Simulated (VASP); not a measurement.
# Geometry relaxation of Nb3B5 (part 3 of 4)

Nb3B5 (P1, 8 atoms in the cell); Kohn-Sham DFT of a periodic cell, PBE, VASP PAW PBE potentials, recommended, no spin polarisation (VASP 6.6.1); cutoff 520 eV, 8×8×3 k-mesh, Gaussian smearing of 0.15 eV. The structure was built on a prototype by a generator; it need not be a known phase.

Geometry of the input (Å; fractional positions):
```
3.1307  -0.0206  0.0327
-1.5832  2.7302  -0.0244
0.1011  -0.0286  9.4989
Nb 0.9914  0.0797  0.1563
Nb 0.0148  0.0230  0.8217
Nb 0.0092  0.0119  0.4976
B  0.2987  0.6764  0.0092
B  0.3240  0.6996  0.3309
B  0.7068  0.3656  0.3109
B  0.3600  0.6999  0.6529
B  0.6308  0.3401  0.6881
```

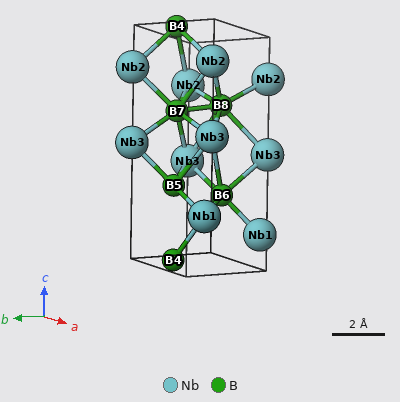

Figure 1. The structure as given in the input (ball-and-stick view of the cell of the calculation, seen at an oblique angle; atoms are numbered from 1 in the order of the input). An atom can appear more than once, as a periodic image.

Parts of OUTCAR, continued:
```
  FORCE on cell =-STRESS in cart. coord.  units (eV):
  Direction    XX          YY          ZZ          XY          YZ          ZX
  --------------------------------------------------------------------------------------
  -------------------------------------------------------------------------------------
  Total        4.8295291      3.0158985      6.5733252      1.6888936      0.7083436     -5.3818904
  in kB       95.6811443     59.7500529    130.2286949     33.4598407     14.0334850   -106.6243559
  external PRESSURE =      95.2199641 kB  Pullay stress =       0.0000000 kB

 VOLUME and BASIS-vectors are now :
 -----------------------------------------------------------------------------
  energy-cutoff  :      520.00
  volume of cell :       80.87
      direct lattice vectors                 reciprocal lattice vectors
     3.130690770 -0.020615760  0.032728760     0.320672503  0.185928784 -0.002853185
    -1.583199160  2.730179120 -0.024377560     0.002409918  0.367683466  0.001080566
     0.101086030 -0.028578240  9.498855050    -0.001098708  0.000302985  0.105288450

 POSITION                                       TOTAL-FORCE (eV/Angst)
 -----------------------------------------------------------------------------------
      2.99337      0.19270      1.51493         2.227701     -2.396236     -0.397245
      0.09303      0.03900      7.80519        -1.856711     -0.315513      4.054367
      0.06011      0.01816      4.72702        -0.375865      0.623522     -0.763169
     -0.13485      1.84021      0.08052         0.028620      0.961360     -2.637680
     -0.05968      1.89392      3.13677         1.402729      0.540520     -0.499966
      1.66519      0.97477      2.96752        -2.831929      0.339140      1.784363
      0.08489      1.88487      6.19676        -0.866252     -0.615558      1.510240
      1.50584      0.89586      6.54821         2.271706      0.862765     -3.050910
 -----------------------------------------------------------------------------------
    total drift:                               -0.000065     -0.001480      0.003468

  FREE ENERGIE OF THE ION-ELECTRON SYSTEM (eV)
  ---------------------------------------------------
  free  energy   TOTEN  =       -67.7699063315 eV

  energy  without entropy=      -67.7459659656  energy(sigma->0) =      -67.75793615

--------------------------------------- Ionic step        2  -------------------------------------------

 number of electron      54.0000004 magnetization

------------------------ aborting loop because EDIFF is reached ----------------------------------------

  FORCE on cell =-STRESS in cart. coord.  units (eV):
  Direction    XX          YY          ZZ          XY          YZ          ZX
  --------------------------------------------------------------------------------------
  -------------------------------------------------------------------------------------
  Total      -10.3761189     -9.5177243     -9.1026862     -0.7538897     -0.1265706      4.0156459
  in kB     -188.9114007   -173.2831554   -165.7268205    -13.7255913     -2.3043909     73.1103112
  external PRESSURE =    -175.9737922 kB  Pullay stress =       0.0000000 kB

 VOLUME and BASIS-vectors are now :
 -----------------------------------------------------------------------------
  energy-cutoff  :      520.00
  volume of cell :       88.00
      direct lattice vectors                 reciprocal lattice vectors
     3.220595792  0.011033906 -0.067667224     0.310016829  0.179480731  0.006196014
    -1.600710803  2.763604166  0.037700288    -0.001247404  0.361130404 -0.000483344
    -0.204542367  0.012506335  9.871980539     0.002129766 -0.000148882  0.101341112

 POSITION                                       TOTAL-FORCE (eV/Angst)
 -----------------------------------------------------------------------------------
     -0.07721      0.10544      1.52242        -0.330298     -0.095600      0.198881
      2.96474      0.06946      8.25025         0.340348      0.241118     -0.724514
     -0.10853      0.06958      4.87496        -0.139437      0.271204      0.229711
     -0.32117      1.93184      9.83579         0.390014     -0.025616      0.281798
     -0.07324      1.96829      3.24398        -0.390176     -0.251127     -0.398749
      1.48408      1.03777      3.12927         0.441207     -0.078505     -0.081150
     -0.14023      1.91613      6.52467        -0.072060     -0.045004      0.552547
      1.46428      0.99833      6.60634        -0.239598     -0.016471     -0.058524
 -----------------------------------------------------------------------------------
    total drift:                               -0.008589     -0.009720      0.066760

  FREE ENERGIE OF THE ION-ELECTRON SYSTEM (eV)
  ---------------------------------------------------
  free  energy   TOTEN  =       -68.8057073393 eV

  energy  without entropy=      -68.7860319597  energy(sigma->0) =      -68.79586965

--------------------------------------- Ionic step        3  -------------------------------------------

 number of electron      54.0000004 magnetization

------------------------ aborting loop because EDIFF is reached ----------------------------------------

  FORCE on cell =-STRESS in cart. coord.  units (eV):
  Direction    XX          YY          ZZ          XY          YZ          ZX
  --------------------------------------------------------------------------------------
  -------------------------------------------------------------------------------------
  Total       -6.9282239     -6.2325104     -5.3832763     -0.1445311      0.2933792      1.7525412
  in kB     -129.8120156   -116.7766446   -100.8648046     -2.7080346      5.4969559     32.8368301
  external PRESSURE =    -115.8178216 kB  Pullay stress =       0.0000000 kB

 VOLUME and BASIS-vectors are now :
 -----------------------------------------------------------------------------
  energy-cutoff  :      520.00
  volume of cell :       85.51
      direct lattice vectors                 reciprocal lattice vectors
     3.189472696  0.000077504 -0.032912393     0.313560158  0.181671595  0.003209847
    -1.594648666  2.752033167  0.016210334    -0.000008170  0.363362603  0.000063924
    -0.098740693 -0.001716220  9.742812890     0.001059258  0.000009137  0.102650499

 POSITION                                       TOTAL-FORCE (eV/Angst)
 -----------------------------------------------------------------------------------
     -0.09773      0.14265      1.50796         0.244847     -0.665064      0.212611
      3.05337      0.05174      8.10870         0.141582      0.177712      0.442966
     -0.05004      0.05180      4.82366        -0.265650      0.385606     -0.000811
     -0.12242      1.89198      0.00367         0.255492      0.243835     -0.704643
     -0.06821      1.94267      3.20652         0.055198     -0.158184     -0.430363
      1.54603      1.01588      3.07417        -0.305218      0.102499      0.281166
     -0.06274      1.90523      6.41162        -0.383095     -0.257347      0.860040
      1.47961      0.96300      6.58518         0.256845      0.170942     -0.660965
 -----------------------------------------------------------------------------------
    total drift:                                0.006053     -0.012110     -0.011455

  FREE ENERGIE OF THE ION-ELECTRON SYSTEM (eV)
  ---------------------------------------------------
  free  energy   TOTEN  =       -69.0588292992 eV

  energy  without entropy=      -69.0391891205  energy(sigma->0) =      -69.04900921

[... ionic steps 4 to 12 ...]

--------------------------------------- Ionic step       13  -------------------------------------------

 number of electron      54.0000018 magnetization

------------------------ aborting loop because EDIFF is reached ----------------------------------------

  FORCE on cell =-STRESS in cart. coord.  units (eV):
  Direction    XX          YY          ZZ          XY          YZ          ZX
  --------------------------------------------------------------------------------------
  -------------------------------------------------------------------------------------
  Total       -0.2159911     -0.1918026     -0.1706000     -0.0248078     -0.0256516     -0.0615287
  in kB       -4.2542348     -3.7778088     -3.3601959     -0.4886238     -0.5052426     -1.2118903
  external PRESSURE =      -3.7974132 kB  Pullay stress =       0.0000000 kB

 VOLUME and BASIS-vectors are now :
 -----------------------------------------------------------------------------
  energy-cutoff  :      520.00
  volume of cell :       81.34
      direct lattice vectors                 reciprocal lattice vectors
     3.124371129  0.000683125  0.000140033     0.320024023  0.184743442 -0.000160445
    -1.561488363  2.704907465  0.000793033    -0.000080818  0.369651783 -0.000082843
     0.003579446  0.002157635  9.623991516    -0.000004650 -0.000033148  0.103907000

 POSITION                                       TOTAL-FORCE (eV/Angst)
 -----------------------------------------------------------------------------------
     -0.04464      0.08101      1.47963         0.016221     -0.016778      0.018160
     -0.03893      0.07626      8.06610        -0.031754      0.017630     -0.032702
     -0.04216      0.07828      4.77372         0.003089      0.011030     -0.001757
     -0.04032      1.88278      9.58329         0.002371      0.003666      0.043663
     -0.04168      1.88465      3.13378        -0.018217     -0.010517     -0.007667
      1.51879      0.98298      3.07772         0.011020     -0.009263     -0.001678
     -0.04055      1.88019      6.41655        -0.003546      0.008876     -0.023899
      1.52028      0.97924      6.46810         0.020816     -0.004645      0.005879
 -----------------------------------------------------------------------------------
    total drift:                                0.003849     -0.004268      0.005054

  FREE ENERGIE OF THE ION-ELECTRON SYSTEM (eV)
  ---------------------------------------------------
  free  energy   TOTEN  =       -69.4047629832 eV

  energy  without entropy=      -69.3824869443  energy(sigma->0) =      -69.39362496

--------------------------------------- Ionic step       14  -------------------------------------------

 number of electron      54.0000018 magnetization

------------------------ aborting loop because EDIFF is reached ----------------------------------------

  FORCE on cell =-STRESS in cart. coord.  units (eV):
  Direction    XX          YY          ZZ          XY          YZ          ZX
  --------------------------------------------------------------------------------------
  -------------------------------------------------------------------------------------
  Total       -0.1484501     -0.1231081     -0.1021135     -0.0270908     -0.0275862     -0.0488774
  in kB       -2.9253373     -2.4259522     -2.0122352     -0.5338476     -0.5436098     -0.9631709
  external PRESSURE =      -2.4545083 kB  Pullay stress =       0.0000000 kB

 VOLUME and BASIS-vectors are now :
 -----------------------------------------------------------------------------
  energy-cutoff  :      520.00
  volume of cell :       81.30
      direct lattice vectors                 reciprocal lattice vectors
     3.123931119  0.000576523 -0.000263297     0.320075378  0.184785108 -0.000128301
    -1.561360777  2.704510612  0.001128465    -0.000068239  0.369713309 -0.000101184
     0.002336463  0.002633893  9.622294585     0.000008766 -0.000038302  0.103925324

 POSITION                                       TOTAL-FORCE (eV/Angst)
 -----------------------------------------------------------------------------------
     -0.04490      0.08138      1.47955         0.015839     -0.025750      0.010583
     -0.04001      0.07625      8.06456        -0.028782      0.029664     -0.027705
     -0.04253      0.07862      4.77294        -0.003439      0.006716     -0.004409
     -0.04298      1.88285      9.58157         0.014281      0.004547      0.046485
     -0.04201      1.88504      3.13307        -0.017603     -0.013941     -0.002961
      1.51835      0.98340      3.07721         0.009599     -0.011786     -0.002789
     -0.04091      1.87984      6.41604        -0.008108      0.008942     -0.030364
      1.51956      0.97876      6.46641         0.018213      0.001607      0.011160
 -----------------------------------------------------------------------------------
    total drift:                                0.002674     -0.004048      0.002287

  FREE ENERGIE OF THE ION-ELECTRON SYSTEM (eV)
  ---------------------------------------------------
  free  energy   TOTEN  =       -69.4048064020 eV

  energy  without entropy=      -69.3824635120  energy(sigma->0) =      -69.39363496

--------------------------------------- Ionic step       15  -------------------------------------------

 number of electron      54.0000018 magnetization

 Free energy of the ion-electron system (eV)
  ---------------------------------------------------
  ext. energy  EPLUGINS =         0.00000000
  ---------------------------------------------------
  free energy    TOTEN  =       -69.40513441 eV

  energy without entropy =      -69.38287063  energy(sigma->0) =      -69.39400252

 E-fermi :  11.0349     XC(G=0): -12.8096

 val. band max:       11.0261349930   @ k =   0.5000   0.5000  -0.0000
 cond. band min:      11.0350849622   @ k =   0.1250  -0.1250   0.3333
 fundamental gap:      0.0089499692
 Fermi energy:        11.0349189792

 k-point     1 :       0.0000    0.0000    0.0000
  band No.  band energies     occupation
      1     -44.4599      2.00000
      2     -43.6112      2.00000
      3     -43.5845      2.00000
      4     -20.7665      2.00000
      5     -20.2159      2.00000
      6     -20.2156      2.00000
      7     -19.9246      2.00000
      8     -19.6153      2.00000
      9     -19.4003      2.00000
     10     -19.4002      2.00000
     11     -19.3734      2.00000
     12     -19.3734      2.00000
     13      -2.2187      2.00000
     14      -0.9947      2.00000
     15       2.6061      2.00000
     16       5.2187      2.00000
     17       5.4260      2.00000
     18       7.5169      2.00000
     19       7.5204      2.00000
     20       8.0055      2.00000
     21       8.6177      2.00000
     22       8.6212      2.00000
     23      10.0940      2.00000
     24      10.0977      2.00000
     25      10.1331      2.00000
     26      10.2797      2.00000
     27      10.2806      2.00000
     28      11.3942      0.00070
     29      11.3989      0.00060
     30      11.6607      0.00000
     31      12.6154      0.00000
     32      12.6177      0.00000
```

(Continued in part 4 of 4.)

Run time: the PBE cell relaxation behind this (8 atoms in its input) took 17 min (wall time) on 2 MPI ranks of Intel Xeon Platinum 8488C (Sapphire Rapids). The command was `mpirun -np 2 vasp_std > vasp.out`. The host was shared with other jobs.

A closer look at the VASP input:

There is a warning in the output of the VASP run above:

```
You have a (more or less) 'small supercell' and for smaller cells
it is recommended to use the reciprocal-space projection scheme!
The real-space optimization is not efficient for small cells and it
is also less accurate ...
Therefore, set LREAL=.FALSE. in the INCAR file.
```

LREAL = Auto evaluates the projectors on a real-space grid. That approximation is meant to save time in large cells, and LREAL = .FALSE. avoids its error.

So the calculation was run again with this line in the INCAR, and nothing else changed:

```
LREAL = .FALSE.
```

The warning no longer appears.

|  | first run | second run |
| --- | --- | --- |
| energy per atom, σ → 0 (eV) | -8.6743 | -8.6741 |

Here the values hardly move, which could only be known by checking.

Both runs used VASP 6.6.1, the later one in a build with local bug fixes. The second took 16 min on one core of an Intel Xeon 6975P-C, on a shared host.
